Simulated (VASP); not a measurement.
**Run report: Mo, geometry relaxation (part 3 of 3)**

The same run, continued: Mo (1 atom in the cell); Kohn-Sham DFT of a periodic cell, PBE, VASP PAW PBE potentials, recommended, no spin polarisation (VASP 6.6.1); cutoff 200 eV, 18×18×18 k-mesh, Gaussian smearing of 0.1 eV. The structure derives from an entry of the Crystallography Open Database.

Geometry of the input (Å; fractional positions):
```
-1.5734  1.5734  1.5734
1.5734  -1.5734  1.5734
1.5734  1.5734  -1.5734
Mo 0.0000  0.0000  0.0000
```

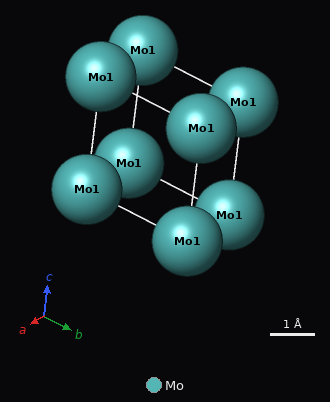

**Figure 1.** The geometry at step 11, counting from 0 (spheres-only view of the cell of the calculation, seen slightly off an axis; atoms are numbered from 1 in the order of the input).

Parts of OUTCAR, continued:
```
  FORCE on cell =-STRESS in cart. coord.  units (eV):
  Direction    XX          YY          ZZ          XY          YZ          ZX
  --------------------------------------------------------------------------------------
  -------------------------------------------------------------------------------------
  Total      276.7711447    276.7711447    276.7711447      0.0000000      0.0000000     -0.0000000
  in kB   176404.3975010 176404.3975010 176404.3975010      0.0000000      0.0000000     -0.0000000
  external PRESSURE =  176184.3975010 kB  Pullay stress =     220.0000000 kB

 VOLUME and BASIS-vectors are now :
 -----------------------------------------------------------------------------
  energy-cutoff  :      200.00
  volume of cell :        2.51
      direct lattice vectors                 reciprocal lattice vectors
    -0.856552522  0.856552522  0.856552522     0.000000000  0.583735366  0.583735366
     0.856552522 -0.856552522  0.856552522     0.583735366  0.000000000  0.583735366
     0.856552522  0.856552522 -0.856552522     0.583735366  0.583735366  0.000000000

 POSITION                                       TOTAL-FORCE (eV/Angst)
 -----------------------------------------------------------------------------------
      0.85655     -0.85655      0.85655         0.000000      0.000000      0.000000
 -----------------------------------------------------------------------------------
    total drift:                                0.000000     -0.000000      0.000000

  FREE ENERGIE OF THE ION-ELECTRON SYSTEM (eV)
  ---------------------------------------------------
  free  energy   TOTEN  =       137.4509516652 eV

  energy  without entropy=      137.4522090427  energy(sigma->0) =      137.45158035

  enthalpy is  TOTEN    =       137.7961224926 eV   P V=        0.3451708274

--------------------------------------- Ionic step        3  -------------------------------------------

 number of electron      13.9999974 magnetization

------------------------ aborting loop EDIFF was not reached (unconverged)  ----------------------------

  FORCE on cell =-STRESS in cart. coord.  units (eV):
  Direction    XX          YY          ZZ          XY          YZ          ZX
  --------------------------------------------------------------------------------------
  -------------------------------------------------------------------------------------
  Total       -3.1376713     -3.1376713     -3.1376713      0.0000000      0.0000000      0.0000000
  in kB     -337.6664043   -337.6664043   -337.6664043      0.0000000      0.0000000      0.0000000
  external PRESSURE =    -557.6664043 kB  Pullay stress =     220.0000000 kB

 VOLUME and BASIS-vectors are now :
 -----------------------------------------------------------------------------
  energy-cutoff  :      200.00
  volume of cell :       14.89
      direct lattice vectors                 reciprocal lattice vectors
    -1.549732448  1.549732448  1.549732448     0.000000000  0.322636337  0.322636337
     1.549732448 -1.549732448  1.549732448     0.322636337  0.000000000  0.322636337
     1.549732448  1.549732448 -1.549732448     0.322636337  0.322636337  0.000000000

 POSITION                                       TOTAL-FORCE (eV/Angst)
 -----------------------------------------------------------------------------------
      0.00000      3.09946      0.00000         0.000000      0.000000      0.000000
 -----------------------------------------------------------------------------------
    total drift:                               -0.000000      0.000000      0.000000

  FREE ENERGIE OF THE ION-ELECTRON SYSTEM (eV)
  ---------------------------------------------------
  free  energy   TOTEN  =        -9.8721511649 eV

  energy  without entropy=       -9.8679122992  energy(sigma->0) =       -9.87003173

  enthalpy is  TOTEN    =        -7.8278622736 eV   P V=        2.0442888913

[... ionic steps 4 to 19 ...]

--------------------------------------- Ionic step       20  -------------------------------------------

 number of electron      14.0000018 magnetization

------------------------ aborting loop because EDIFF is reached ----------------------------------------

  FORCE on cell =-STRESS in cart. coord.  units (eV):
  Direction    XX          YY          ZZ          XY          YZ          ZX
  --------------------------------------------------------------------------------------
  -------------------------------------------------------------------------------------
  Total        1.8436544      1.8436544      1.8436544      0.0000000      0.0000000      0.0000000
  in kB      218.9000259    218.9000259    218.9000259      0.0000000      0.0000000      0.0000000
  external PRESSURE =      -1.0999741 kB  Pullay stress =     220.0000000 kB

 VOLUME and BASIS-vectors are now :
 -----------------------------------------------------------------------------
  energy-cutoff  :      200.00
  volume of cell :       13.49
      direct lattice vectors                 reciprocal lattice vectors
    -1.499781865  1.499781865  1.499781865     0.000000000  0.333381815  0.333381815
     1.499781865 -1.499781865  1.499781865     0.333381815  0.000000000  0.333381815
     1.499781865  1.499781865 -1.499781865     0.333381815  0.333381815  0.000000000

 POSITION                                       TOTAL-FORCE (eV/Angst)
 -----------------------------------------------------------------------------------
      0.00000      0.00000     -0.00000         0.000000      0.000000      0.000000
 -----------------------------------------------------------------------------------
    total drift:                               -0.000000     -0.000000     -0.000000

  FREE ENERGIE OF THE ION-ELECTRON SYSTEM (eV)
  ---------------------------------------------------
  free  energy   TOTEN  =       -11.0493274349 eV

  energy  without entropy=      -11.0468784343  energy(sigma->0) =      -11.04810293

  enthalpy is  TOTEN    =        -9.1964086544 eV   P V=        1.8529187805

--------------------------------------- Ionic step       21  -------------------------------------------

 number of electron      14.0000018 magnetization

------------------------ aborting loop because EDIFF is reached ----------------------------------------

  FORCE on cell =-STRESS in cart. coord.  units (eV):
  Direction    XX          YY          ZZ          XY          YZ          ZX
  --------------------------------------------------------------------------------------
  -------------------------------------------------------------------------------------
  Total        1.8461770      1.8461770      1.8461770      0.0000000      0.0000000      0.0000000
  in kB      219.2093983    219.2093983    219.2093983      0.0000000      0.0000000      0.0000000
  external PRESSURE =      -0.7906017 kB  Pullay stress =     220.0000000 kB

 VOLUME and BASIS-vectors are now :
 -----------------------------------------------------------------------------
  energy-cutoff  :      200.00
  volume of cell :       13.49
      direct lattice vectors                 reciprocal lattice vectors
    -1.499759380  1.499759380  1.499759380     0.000000000  0.333386813  0.333386813
     1.499759380 -1.499759380  1.499759380     0.333386813  0.000000000  0.333386813
     1.499759380  1.499759380 -1.499759380     0.333386813  0.333386813  0.000000000

 POSITION                                       TOTAL-FORCE (eV/Angst)
 -----------------------------------------------------------------------------------
      0.00000      0.00000     -0.00000         0.000000     -0.000000      0.000000
 -----------------------------------------------------------------------------------
    total drift:                               -0.000000     -0.000000     -0.000000

  FREE ENERGIE OF THE ION-ELECTRON SYSTEM (eV)
  ---------------------------------------------------
  free  energy   TOTEN  =       -11.0492444065 eV

  energy  without entropy=      -11.0467947654  energy(sigma->0) =      -11.04801959

  enthalpy is  TOTEN    =        -9.1964089620 eV   P V=        1.8528354445

--------------------------------------- Ionic step       22  -------------------------------------------

 number of electron      14.0000018 magnetization

 Free energy of the ion-electron system (eV)
  ---------------------------------------------------
  ext. energy  EPLUGINS =         0.00000000
  ---------------------------------------------------
  free energy    TOTEN  =       -11.04907796 eV

  energy without entropy =      -11.04662706  energy(sigma->0) =      -11.04785251

 E-fermi :  15.1691     XC(G=0): -14.2392

 val. band max:       15.1318905707   @ k =   0.3889   0.1111   0.1111
 cond. band min:      15.1710548556   @ k =   0.3333   0.0556   0.0556
 fundamental gap:      0.0391642849
 Fermi energy:        15.1690696606

 k-point     1 :       0.0000    0.0000    0.0000
  band No.  band energies     occupation
      1     -46.3186      2.00000
      2     -19.0663      2.00000
      3     -19.0663      2.00000
      4     -19.0663      2.00000
      5       7.4782      2.00000
      6      13.4485      2.00000
      7      13.4485      2.00000
      8      13.4485      2.00000
      9      17.0425      0.00000
     10      17.0425      0.00000
     11      30.2194      0.00000

 k-point     2 :       0.0556    0.0000    0.0000
  band No.  band energies     occupation
      1     -46.3049      2.00000
      2     -19.1319      2.00000
      3     -19.0845      2.00000
      4     -19.0656      2.00000
      5       7.6413      2.00000
      6      13.3520      2.00000
      7      13.4353      2.00000
      8      13.6068      2.00000
      9      16.8892      0.00000
     10      17.0444      0.00000
     11      30.3545      0.00000

 k-point     3 :       0.1111    0.0000    0.0000
  band No.  band energies     occupation
      1     -46.2654      2.00000
      2     -19.3949      2.00000
      3     -19.1558      2.00000
      4     -19.0733      2.00000
      5       8.0988      2.00000
      6      13.0766      2.00000
      7      13.3430      2.00000
      8      14.0558      2.00000
      9      16.5547      0.00000
     10      17.0374      0.00000
     11      30.6929      0.00000

 k-point     4 :       0.1667    0.0000    0.0000
  band No.  band energies     occupation
      1     -46.2042      2.00000
      2     -19.7064      2.00000
      3     -19.2740      2.00000
      4     -19.0761      2.00000
      5       8.7400      2.00000
      6      12.6892      2.00000
      7      13.2233      2.00000
      8      14.7951      2.00000
      9      16.3061      0.00000
     10      17.0703      0.00000
     11      31.0125      0.00000

 k-point     5 :       0.2222    0.0000    0.0000
  band No.  band energies     occupation
      1     -46.1282      2.00000
      2     -20.0783      2.00000
      3     -19.3895      2.00000
      4     -19.0764      2.00000
      5       9.3264      2.00000
      6      12.2587      2.00000
      7      13.2278      2.00000
      8      15.7896      0.00000
      9      16.3191      0.00000
     10      17.1552      0.00000
     11      30.9205      0.00000

 [... the levels of 18 k-points are left out ...]

 k-point    24 :       0.3889    0.1111    0.0000
  band No.  band energies     occupation
      1     -45.8474      2.00000
      2     -21.1601      2.00000
      3     -19.8661      2.00000
      4     -19.2033      2.00000
      5       9.3548      2.00000
      6      11.1573      2.00000
      7      15.4089      0.00070
      8      16.9944      0.00000
      9      18.4756      0.00000
     10      21.6967      0.00000
     11      28.3267      0.00000

 [... further k-points ...]

------------------------ aborting loop because EDIFF is reached ----------------------------------------

  FORCE on cell =-STRESS in cart. coord.  units (eV):
  Direction    XX          YY          ZZ          XY          YZ          ZX
  --------------------------------------------------------------------------------------
  -------------------------------------------------------------------------------------
  Total        1.8508804      1.8508804      1.8508804      0.0000000     -0.0000000      0.0000000
  in kB      219.7876383    219.7876383    219.7876383      0.0000000     -0.0000000      0.0000000
  external PRESSURE =      -0.2123617 kB  Pullay stress =     220.0000000 kB

 VOLUME and BASIS-vectors are now :
 -----------------------------------------------------------------------------
  energy-cutoff  :      200.00
  volume of cell :       13.49
      direct lattice vectors                 reciprocal lattice vectors
    -1.499714410  1.499714410  1.499714410     0.000000000  0.333396810  0.333396810
     1.499714410 -1.499714410  1.499714410     0.333396810  0.000000000  0.333396810
     1.499714410  1.499714410 -1.499714410     0.333396810  0.333396810  0.000000000

 POSITION                                       TOTAL-FORCE (eV/Angst)
 -----------------------------------------------------------------------------------
      0.00000      0.00000     -0.00000         0.000000     -0.000000      0.000000
 -----------------------------------------------------------------------------------
    total drift:                               -0.000000     -0.000000     -0.000000

  FREE ENERGIE OF THE ION-ELECTRON SYSTEM (eV)
  ---------------------------------------------------
  free  energy   TOTEN  =       -11.0490779569 eV

  energy  without entropy=      -11.0466270561  energy(sigma->0) =      -11.04785251

  enthalpy is  TOTEN    =        -9.1964091770 eV   P V=        1.8526687799

 reached required accuracy - stopping structural energy minimisation
```

CONTCAR:
```
Mo
   1.00000000000000
    -1.4997144101453628    1.4997144101453628    1.4997144101453628
     1.4997144101453628   -1.4997144101453628    1.4997144101453628
     1.4997144101453628    1.4997144101453628   -1.4997144101453628
  Mo
     1
Direct
     0.0000000000000000    0.0000000000000000    0.0000000000000000

  0.00000000E+00  0.00000000E+00  0.00000000E+00
```

Trajectory as extended XYZ (Å, eV, eV/Å), 22 frames, from step=0 to step=21:
```
1
Lattice="-1.5734 1.5734 1.5734 1.5734 -1.5734 1.5734 1.5734 1.5734 -1.5734" Properties=species:S:1:pos:R:3:forces:R:3 step=0 energy=-10.67797
Mo    0.0000    0.0000    0.0000    0.0000   0.0000   0.0000
1
Lattice="-0.8566 0.8566 0.8566 0.8566 -0.8566 0.8566 0.8566 0.8566 -0.8566" Properties=species:S:1:pos:R:3:forces:R:3 step=1 energy=137.45095
Mo    0.8566   -0.8566    0.8566    0.0000   0.0000   0.0000
1
Lattice="-1.5497 1.5497 1.5497 1.5497 -1.5497 1.5497 1.5497 1.5497 -1.5497" Properties=species:S:1:pos:R:3:forces:R:3 step=2 energy=-9.87215
Mo    0.0000    3.0995    0.0000    0.0000   0.0000   0.0000
1
Lattice="-1.5370 1.5370 1.5370 1.5370 -1.5370 1.5370 1.5370 1.5370 -1.5370" Properties=species:S:1:pos:R:3:forces:R:3 step=3 energy=-11.02356
Mo    1.5370   -1.5370    1.5370    0.0000   0.0000   0.0000
1
Lattice="-1.4370 1.4370 1.4370 1.4370 -1.4370 1.4370 1.4370 1.4370 -1.4370" Properties=species:S:1:pos:R:3:forces:R:3 step=4 energy=-10.35208
Mo    0.0000    0.0000    0.0000    0.0000   0.0000   0.0000
1
Lattice="-1.4983 1.4983 1.4983 1.4983 -1.4983 1.4983 1.4983 1.4983 -1.4983" Properties=species:S:1:pos:R:3:forces:R:3 step=5 energy=-11.04363
Mo    0.0000    0.0000    0.0000    0.0000   0.0000   0.0000
1
Lattice="-1.4998 1.4998 1.4998 1.4998 -1.4998 1.4998 1.4998 1.4998 -1.4998" Properties=species:S:1:pos:R:3:forces:R:3 step=6 energy=-11.04942
Mo    0.0000    0.0000    0.0000    0.0000   0.0000   0.0000
1
Lattice="-1.4998 1.4998 1.4998 1.4998 -1.4998 1.4998 1.4998 1.4998 -1.4998" Properties=species:S:1:pos:R:3:forces:R:3 step=7 energy=-11.04942
Mo    0.0000    0.0000    0.0000    0.0000   0.0000   0.0000
1
Lattice="-1.4998 1.4998 1.4998 1.4998 -1.4998 1.4998 1.4998 1.4998 -1.4998" Properties=species:S:1:pos:R:3:forces:R:3 step=8 energy=-11.04941
Mo    0.0000    0.0000    0.0000    0.0000   0.0000   0.0000
1
Lattice="-1.4998 1.4998 1.4998 1.4998 -1.4998 1.4998 1.4998 1.4998 -1.4998" Properties=species:S:1:pos:R:3:forces:R:3 step=9 energy=-11.04941
Mo    0.0000    0.0000    0.0000    0.0000   0.0000   0.0000
1
Lattice="-1.4998 1.4998 1.4998 1.4998 -1.4998 1.4998 1.4998 1.4998 -1.4998" Properties=species:S:1:pos:R:3:forces:R:3 step=10 energy=-11.04941
Mo    0.0000    0.0000    0.0000    0.0000   0.0000   0.0000
1
Lattice="-1.4998 1.4998 1.4998 1.4998 -1.4998 1.4998 1.4998 1.4998 -1.4998" Properties=species:S:1:pos:R:3:forces:R:3 step=11 energy=-11.04941
Mo    0.0000    0.0000    0.0000    0.0000   0.0000   0.0000
1
Lattice="-1.4998 1.4998 1.4998 1.4998 -1.4998 1.4998 1.4998 1.4998 -1.4998" Properties=species:S:1:pos:R:3:forces:R:3 step=12 energy=-11.04941
Mo    0.0000    0.0000    0.0000    0.0000   0.0000   0.0000
1
Lattice="-1.4998 1.4998 1.4998 1.4998 -1.4998 1.4998 1.4998 1.4998 -1.4998" Properties=species:S:1:pos:R:3:forces:R:3 step=13 energy=-11.04941
Mo    0.0000    0.0000    0.0000    0.0000   0.0000   0.0000
1
Lattice="-1.4998 1.4998 1.4998 1.4998 -1.4998 1.4998 1.4998 1.4998 -1.4998" Properties=species:S:1:pos:R:3:forces:R:3 step=14 energy=-11.04941
Mo    0.0000    0.0000    0.0000    0.0000   0.0000   0.0000
1
Lattice="-1.4998 1.4998 1.4998 1.4998 -1.4998 1.4998 1.4998 1.4998 -1.4998" Properties=species:S:1:pos:R:3:forces:R:3 step=15 energy=-11.04941
Mo    0.0000    0.0000    0.0000    0.0000   0.0000   0.0000
1
Lattice="-1.4998 1.4998 1.4998 1.4998 -1.4998 1.4998 1.4998 1.4998 -1.4998" Properties=species:S:1:pos:R:3:forces:R:3 step=16 energy=-11.04940
Mo    0.0000    0.0000    0.0000    0.0000   0.0000   0.0000
1
Lattice="-1.4998 1.4998 1.4998 1.4998 -1.4998 1.4998 1.4998 1.4998 -1.4998" Properties=species:S:1:pos:R:3:forces:R:3 step=17 energy=-11.04939
Mo    0.0000    0.0000    0.0000    0.0000   0.0000   0.0000
1
Lattice="-1.4998 1.4998 1.4998 1.4998 -1.4998 1.4998 1.4998 1.4998 -1.4998" Properties=species:S:1:pos:R:3:forces:R:3 step=18 energy=-11.04937
Mo    0.0000    0.0000    0.0000    0.0000   0.0000   0.0000
1
Lattice="-1.4998 1.4998 1.4998 1.4998 -1.4998 1.4998 1.4998 1.4998 -1.4998" Properties=species:S:1:pos:R:3:forces:R:3 step=19 energy=-11.04933
Mo    0.0000    0.0000    0.0000    0.0000   0.0000   0.0000
1
Lattice="-1.4998 1.4998 1.4998 1.4998 -1.4998 1.4998 1.4998 1.4998 -1.4998" Properties=species:S:1:pos:R:3:forces:R:3 step=20 energy=-11.04925
Mo    0.0000    0.0000    0.0000    0.0000   0.0000   0.0000
1
Lattice="-1.4997 1.4997 1.4997 1.4997 -1.4997 1.4997 1.4997 1.4997 -1.4997" Properties=species:S:1:pos:R:3:forces:R:3 step=21 energy=-11.04908
Mo    0.0000    0.0000    0.0000    0.0000   0.0000   0.0000
```

The PBE cell relaxation behind this took 41 s of wall time on one MPI rank of Intel Xeon 6975P-C (Granite Rapids). Command: `mpirun -np 1 vasp_std > vasp.out`. The host was shared with other jobs.

Checking the settings:

A setting needs another look in the VASP run above. ENCUT = 200 eV lies below the default cutoff (ENMAX) of the Mo_sv potential. An incomplete basis shows most in the stress, where it acts as a false pressure (Pulay stress), and so also in a relaxed cell. The usual choice for stresses is about 1.3 times the largest ENMAX.

So the calculation was run again with this line in the INCAR, and nothing else changed:

```
ENCUT = 320
```

|  | first run | second run |
| --- | --- | --- |
| relaxed volume per atom (Å³) | 13.49 | 14.65 |
| relaxed length of the first cell vector (Å) | 2.598 | 2.670 |

With the change the relaxed volume per atom grows by 1.16 Å³ (8.6 %). As far as this setting goes, the second run's values are the better ones. The other settings and the input cell are as before, and weren't tested.

Both runs used VASP 6.6.1, the later one in a build with local bug fixes that don't change this comparison. The second took 19 s on one core of an Intel Xeon 6975P-C, on a shared host.
